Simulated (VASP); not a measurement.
**GeSi₃: geometry relaxation (part 2 of 4)**

Continued. System: GeSi₃ (P1, 8 atoms in the cell). Method: Kohn-Sham DFT of a periodic cell, PBE, VASP PAW PBE potentials, recommended, no spin polarisation (VASP 6.6.1); cutoff 520 eV, 3×6×4 k-mesh, Gaussian smearing of 0.15 eV. The structure was built on a prototype by a generator; it need not be a known phase.

Geometry of the input (Å; fractional positions):
```
7.9093  0.1031  0.1435
0.0515  3.9884  -0.0409
0.1014  -0.0578  5.4223
Si 0.2476  0.5136  0.4847
Si 0.7480  0.5111  0.5002
Si 0.2531  0.0170  0.7491
Si 0.7564  0.0126  0.7428
Si 0.9941  0.4886  0.2438
Si 0.5053  0.4878  0.2685
Ge 0.0011  0.9922  0.0009
Ge 0.5097  0.0106  0.9931
```

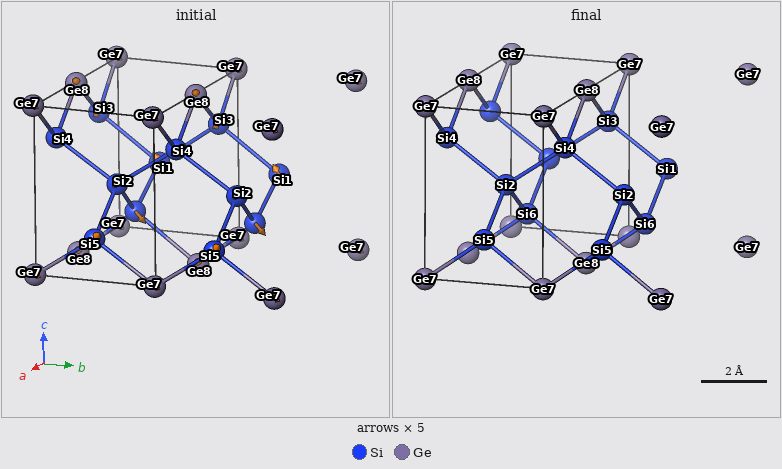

Fig. 1: Before (left) and after (right) the relaxation, at one scale (ball-and-stick view of the cell of the calculation, repeated 1 × 2 × 1, seen slightly off an axis). The orange arrows give the displacements (without the part carried along by the change of the cell), magnified 5 times. After 24 geometry steps the energy has fallen by 0.361 eV per cell of the calculation. The largest force component goes from 1.1 to 0.013 eV/Å. Si6 moves most relative to the cell: 0.11 Å. Largest moves by element: Si 0.11 Å, Ge 0.07 Å. Cell: a 7.911 → 7.828 Å (−1.1 %), b 3.989 → 3.914 Å (−1.9 %), c 5.424 → 5.520 Å (+1.8 %), α 91.2° → 90.0°, β 87.9° → 90.0°, γ 88.5° → 90.0°. Volume −1.1 %. Distances before and after: Si6–Ge8 2.590 → 2.413 Å, Si1–Si3 2.470 → 2.377 Å, Si4–Ge8 2.336 → 2.413 Å, Si1–Si6 2.313 → 2.375 Å. Among the angles that change: Si5–Si1–Si6 117.0° → 110.8°, Si1–Si3–Ge7 104.1° → 109.3°, Si2–Si4–Ge8 104.5° → 109.3°. The space group (tolerance 0.01 Å) goes from P1 (No. 1) to Pm (No. 6). (Atoms are counted from 1 in the order of the input.)

## Parts of OUTCAR
```
PREC = Normal
   ENCUT = 520
   EDIFF = 1E-5
   ISMEAR = 0
   LREAL = Auto
   LASPH = True
   NELM = 80
   ISIF = 3
   GGA = PE
   IBRION = 2
   NSW = 110
   EDIFFG = -0.03
   ISYM = 0

 ion  position               nearest neighbor table
   1  0.248  0.514  0.485-   6 2.31   5 2.44   3 2.45   3 2.47
   2  0.748  0.511  0.500-   6 2.34   5 2.35   4 2.38   4 2.41
   3  0.253  0.017  0.749-   7 2.38   1 2.45   8 2.46   1 2.47
   4  0.756  0.013  0.743-   8 2.34   2 2.38   2 2.41   7 2.43
   5  0.994  0.489  0.244-   2 2.35   7 2.35   7 2.43   1 2.44
   6  0.505  0.488  0.268-   1 2.31   2 2.34   8 2.39   8 2.59
   7  0.001  0.992  0.001-   5 2.35   3 2.38   5 2.43   4 2.43
   8  0.510  0.011  0.993-   4 2.34   6 2.39   3 2.46   6 2.59

IMPORTANT INFORMATION: All symmetrisations will be switched off!
NOSYMM: (Re-)initialisation of all symmetry stuff for point group C_1.

----------------------------------------------------------------------------------------

                                     Primitive cell

  volume of cell :     170.9420

  direct lattice vectors                    reciprocal lattice vectors
     7.909267210  0.103050470  0.143489760     0.126498811 -0.001658635 -0.002383256
     0.051525230  3.988402340 -0.040877850    -0.003317270  0.250797840  0.002734258
     0.101399410 -0.057774020  5.422301300    -0.003372532  0.001934617  0.184507221

  length of vectors
     7.911239884  3.988944606  5.423557049     0.126532131  0.250834681  0.184548181

  position of ions in fractional coordinates (direct lattice)
     0.247635160  0.513588820  0.484710970
     0.747986220  0.511098660  0.500232150
     0.253099690  0.017018720  0.749084490
     0.756400580  0.012626340  0.742841830
     0.994090240  0.488641270  0.243808160
     0.505293510  0.487802850  0.268468410
     0.001124040  0.992179280  0.000892260
     0.509710620  0.010567720  0.993114300

  ion indices of the primitive-cell ions
   primitive index   ion index
                 1           1
                 2           2
                 3           3
                 4           4
                 5           5
                 6           6
                 7           7
                 8           8

----------------------------------------------------------------------------------------

 KPOINTS: Automatic mesh

Automatic generation of k-mesh.
 Grid dimensions read from file:
 generate k-points for:    3    6    4

 Generating k-lattice:

  Cartesian coordinates                     Fractional coordinates (reciprocal lattice)
     0.042166270 -0.000552878 -0.000794419     0.333333333 -0.000000000  0.000000000
    -0.000552878  0.041799640  0.000455710    -0.000000000  0.166666667  0.000000000
    -0.000843133  0.000483654  0.046126805     0.000000000 -0.000000000  0.250000000

  Length of vectors
     0.042177377  0.041805780  0.046137045

  Shift w.r.t. Gamma in fractional coordinates (k-lattice)
     0.000000000  0.000000000  0.000000000

 Subroutine IBZKPT returns following result:
 ===========================================

 Found     38 irreducible k-points:

 Following reciprocal coordinates:
            Coordinates               Weight
  0.000000  0.000000  0.000000      1.000000
  0.333333  0.000000  0.000000      2.000000
 -0.000000  0.166667 -0.000000      2.000000
  0.333333  0.166667  0.000000      2.000000
 -0.333333  0.166667  0.000000      2.000000
  0.000000  0.333333  0.000000      2.000000
  0.333333  0.333333  0.000000      2.000000
 -0.333333  0.333333 -0.000000      2.000000
 -0.000000  0.500000  0.000000      1.000000
  0.333333  0.500000  0.000000      2.000000
 -0.000000 -0.000000  0.250000      2.000000
  0.333333  0.000000  0.250000      2.000000
 -0.333333 -0.000000  0.250000      2.000000
 -0.000000  0.166667  0.250000      2.000000
  0.333333  0.166667  0.250000      2.000000
 -0.333333  0.166667  0.250000      2.000000
 -0.000000  0.333333  0.250000      2.000000
  0.333333  0.333333  0.250000      2.000000
 -0.333333  0.333333  0.250000      2.000000
  0.000000  0.500000  0.250000      2.000000
  0.333333  0.500000  0.250000      2.000000
 -0.333333  0.500000  0.250000      2.000000
 -0.000000 -0.333333  0.250000      2.000000
  0.333333 -0.333333  0.250000      2.000000
 [... further k-points ...]
   k-points           NKPTS =     38   k-points in BZ     NKDIM =     38   number of bands    NBANDS=     31
   number of dos      NEDOS =    301   number of ions     NIONS =      8
   total plane-waves  NPLWV =  34560
   dimension x,y,z NGX =    48 NGY =   24 NGZ =   30
   dimension x,y,z NGXF=    96 NGYF=   48 NGZF=   60
   ions per type =               6   2
   NGX,Y,Z   is equivalent  to a cutoff of  10.09, 10.00,  9.20 a.u.
   NGXF,Y,Z  is equivalent  to a cutoff of  20.17, 20.00, 18.39 a.u.
 SYSTEM =  unknown system
   PREC   = normal    normal or accurate (medium, high low for compatibility)
   ISTART =      0    job   : 0-new  1-cont  2-samecut
   ICHARG =      2    charge: 1-file 2-atom 10-const
   ISPIN  =      1    spin polarized calculation?
   LNONCOLLINEAR =      F non collinear calculations
   LSORBIT =      F    spin-orbit coupling
   LASPH  =      T    aspherical Exc in radial PAW
   ENCUT  =  520.0 eV  38.22 Ry    6.18 a.u.  14.71  7.42 10.08*2*pi/ulx,y,z
   NELM   =     80;   NELMIN=  2; NELMDL= -5     # of ELM steps
   EDIFF  = 0.1E-04   stopping-criterion for ELM
   LREAL  =      T    real-space projection
   EDIFFG = -.3E-01   stopping-criterion for IOM
   NSW    =    110    number of steps for IOM
   IBRION =      2    ionic relax: 0-MD 1-quasi-New 2-CG
   NFREE  =      1    steps in history (QN), initial steepest desc. (CG)
   ISIF   =      3    stress and relaxation
   ISYM   =      0    0-nonsym 1-usesym 2-fastsym
   POTIM  = 0.5000    time-step for ionic-motion
   TEBEG  =    0.0;   TEEND  =   0.0 temperature during run
   PSTRESS=    0.0 pullay stress
   NELECT =      52.0000    total number of electrons
   NUPDOWN=      -1.0000    fix difference up-down
   EMIN   =  10.00;   EMAX   =-10.00  energy-range for DOS
   EFERMI =   0.00;   METHOD = LEGACY
   ISMEAR =     0;   SIGMA  =   0.15  broadening in eV -4-tet -1-fermi 0-gaus
   EFERMI_NEDOS =   21; number of points for ismear=-14 and -15
   IALGO  =     68    algorithm
   IMIX   =      4    mixing-type and parameters
     AMIX     =   0.40;   BMIX     =  1.00
     AMIX_MAG =   1.60;   BMIX_MAG =  1.00
  volume/ion in A,a.u.               =      21.37       144.20
  Fermi-wavevector in a.u.,A,eV,Ry     =   1.101014  2.080616 16.493430  1.212233
  Thomas-Fermi vector in A             =   2.237435
   LORBIT       =      0    0 simple, 1 ext, 2 COOP (PROOUT), +10 PAW based schemes
   GGA     = PE    functional components
   LHFCALC =     F    Hartree Fock is set to
   AEXX    =    0.0000 exact exchange contribution
   IVDW    =     0    specifies the selected vdW correction
   LEPSILON=     F    determine dielectric tensor
   LRPA    =     F    only Hartree local field effects (RPA)
 conjugate gradient relaxation of ions
 non-spin polarized calculation
 RMM-DIIS sequential band-by-band and
 Gauss-broadening in eV      SIGMA  =   0.15
  energy-cutoff  :      520.00
  volume of cell :      170.94
 maximum number of plane-waves:      4637
   NGX = 29   NGY = 15   NGZ = 21

--------------------------------------- Ionic step        1  -------------------------------------------

 number of electron      52.0000027 magnetization

 Free energy of the ion-electron system (eV)
  ---------------------------------------------------
  ext. energy  EPLUGINS =         0.00000000
  ---------------------------------------------------
  free energy    TOTEN  =       -41.07701909 eV

  energy without entropy =      -41.07398714  energy(sigma->0) =      -41.07550311

------------------------ aborting loop because EDIFF is reached ----------------------------------------

  FORCE on cell =-STRESS in cart. coord.  units (eV):
  Direction    XX          YY          ZZ          XY          YZ          ZX
  --------------------------------------------------------------------------------------
  -------------------------------------------------------------------------------------
  Total        0.1639768     -3.3609263      1.0871465     -1.4200108      2.5149169     -3.5762581
  in kB        1.5368955    -31.5007458     10.1894307    -13.3092474     23.5714056    -33.5189723
  external PRESSURE =      -6.5914732 kB  Pullay stress =       0.0000000 kB

 VOLUME and BASIS-vectors are now :
 -----------------------------------------------------------------------------
  energy-cutoff  :      520.00
  volume of cell :      170.94
      direct lattice vectors                 reciprocal lattice vectors
     7.909267210  0.103050470  0.143489760     0.126498811 -0.001658635 -0.002383256
     0.051525230  3.988402340 -0.040877850    -0.003317270  0.250797840  0.002734258
     0.101399410 -0.057774020  5.422301300    -0.003372532  0.001934617  0.184507221

 POSITION                                       TOTAL-FORCE (eV/Angst)
 -----------------------------------------------------------------------------------
      2.03422      2.04591      2.64279        -0.440905     -0.121658      1.006142
      5.99308      2.08665      2.79885         0.305369     -0.156947      0.340836
      2.07867      0.05068      4.09738         0.246461     -0.044820     -0.805497
      6.05855      0.08539      4.13593         0.362651      0.072273     -0.378421
      7.91242      2.03725      1.44467         0.436472      0.518710      0.505878
      4.04886      1.98211      1.50828        -0.067282      0.838466     -1.114053
      0.06010      3.95727     -0.03556        -0.157850     -0.318302     -0.325186
      4.13268      0.03730      5.45767        -0.684915     -0.787721      0.770301
 -----------------------------------------------------------------------------------
    total drift:                                0.002901      0.022267     -0.010708

  FREE ENERGIE OF THE ION-ELECTRON SYSTEM (eV)
  ---------------------------------------------------
  free  energy   TOTEN  =       -41.0770190903 eV

  energy  without entropy=      -41.0739871366  energy(sigma->0) =      -41.07550311

--------------------------------------- Ionic step        2  -------------------------------------------

 number of electron      51.9999938 magnetization

------------------------ aborting loop because EDIFF is reached ----------------------------------------

  FORCE on cell =-STRESS in cart. coord.  units (eV):
  Direction    XX          YY          ZZ          XY          YZ          ZX
  --------------------------------------------------------------------------------------
  -------------------------------------------------------------------------------------
  Total       -1.7395643      1.4822925      1.3403158     -0.4948086     -1.4221015      1.4860230
  in kB      -16.5294955     14.0848761     12.7358008     -4.7017159    -13.5129354     14.1203234
  external PRESSURE =       3.4303938 kB  Pullay stress =       0.0000000 kB

 VOLUME and BASIS-vectors are now :
 -----------------------------------------------------------------------------
  energy-cutoff  :      520.00
  volume of cell :      168.61
      direct lattice vectors                 reciprocal lattice vectors
     7.913111229  0.035409889 -0.024578136     0.126376285 -0.000593783  0.000348896
     0.018304520  3.906506231  0.018230211    -0.001149151  0.255994031 -0.001165236
    -0.014943067  0.024762063  5.454786146     0.000573266 -0.000858222  0.183330710

 POSITION                                       TOTAL-FORCE (eV/Angst)
 -----------------------------------------------------------------------------------
      1.93943      2.02228      2.69650         0.477918      0.166199      0.004230
      5.93524      2.02819      2.73571         0.359214      0.263262     -0.400644
      2.00468      0.09119      4.04078        -0.277557     -0.352517      0.119014
      5.99249      0.09749      4.01498        -0.610231     -0.363526      0.362274
      7.89198      1.97482      1.33889        -0.094690     -0.292585      0.435280
      4.00092      1.96899      1.40750        -0.581655      0.084224     -0.041127
      0.00495      3.88556      5.46185         0.531061      0.489824     -0.267643
      4.00014      0.02278     -0.01235         0.195940      0.005118     -0.211384
 -----------------------------------------------------------------------------------
    total drift:                               -0.008999     -0.005273      0.001404

  FREE ENERGIE OF THE ION-ELECTRON SYSTEM (eV)
  ---------------------------------------------------
  free  energy   TOTEN  =       -41.3282104356 eV

  energy  without entropy=      -41.3266758743  energy(sigma->0) =      -41.32744315

--------------------------------------- Ionic step        3  -------------------------------------------

 number of electron      51.9999941 magnetization

------------------------ aborting loop because EDIFF is reached ----------------------------------------

  FORCE on cell =-STRESS in cart. coord.  units (eV):
  Direction    XX          YY          ZZ          XY          YZ          ZX
  --------------------------------------------------------------------------------------
  -------------------------------------------------------------------------------------
  Total       -1.4877495      0.3507153      1.2079383     -0.6601562     -0.5303231      0.5234312
  in kB      -14.0952508      3.3227501     11.4442612     -6.2544579     -5.0243926      4.9590966
  external PRESSURE =       0.2239202 kB  Pullay stress =       0.0000000 kB

 VOLUME and BASIS-vectors are now :
 -----------------------------------------------------------------------------
  energy-cutoff  :      520.00
  volume of cell :      169.11
      direct lattice vectors                 reciprocal lattice vectors
     7.912332752  0.049108229  0.009458401     0.126390219 -0.000806147 -0.000198739
     0.025032265  3.923091551  0.006259848    -0.001581673  0.254911699 -0.000374009
     0.008618215  0.008047137  5.448207426    -0.000217603 -0.000291487  0.183547384

 POSITION                                       TOTAL-FORCE (eV/Angst)
 -----------------------------------------------------------------------------------
      1.95859      2.02711      2.68565         0.323280      0.098776      0.194161
      5.94694      2.04004      2.74848         0.357258      0.157074     -0.240552
      2.01970      0.08296      4.05222        -0.183268     -0.268167     -0.077906
      6.00588      0.09502      4.03946        -0.438585     -0.254945      0.229475
      7.89609      1.98745      1.36031         0.001662     -0.126043      0.457714
      4.01066      1.97158      1.42792        -0.504174      0.293915     -0.284316
      0.03667      3.88839      5.44664         0.396711      0.319789     -0.287187
      4.01505      0.04553      5.44553         0.047117     -0.220399      0.008611
```

(Continued in part 3 of 4.)

Time and hardware: the PBE cell relaxation behind this (8 atoms in its input) needed 11 min of wall time on 2 MPI ranks of Intel Xeon Platinum 8375C (Ice Lake). Launch command: `mpirun -np 2 vasp_std > vasp.out`. The host was shared, so the time is rough.

Refining the calculation:

There is a warning in the output of the VASP run above:

```
You have a (more or less) 'small supercell' and for smaller cells
it is recommended to use the reciprocal-space projection scheme!
The real-space optimization is not efficient for small cells and it
is also less accurate ...
Therefore, set LREAL=.FALSE. in the INCAR file.
```

LREAL = Auto evaluates the projectors on a real-space grid. That approximation is meant to save time in large cells, and LREAL = .FALSE. avoids its error.

So the calculation was run again with this line in the INCAR, and nothing else changed:

```
LREAL = .FALSE.
```

The warning no longer appears.

|  | first run | second run |
| --- | --- | --- |
| relaxed length of the first cell vector (Å) | 7.828 | 7.835 |
| relaxed length of the second cell vector (Å) | 3.914 | 3.917 |
| relaxed length of the third cell vector (Å) | 5.520 | 5.518 |

Here the values hardly move, which could only be known by checking.

Both runs used VASP 6.6.1, the later one in a build with local bug fixes. The second took 7.2 min on one core of an Intel Xeon 6975P-C, on a shared host.
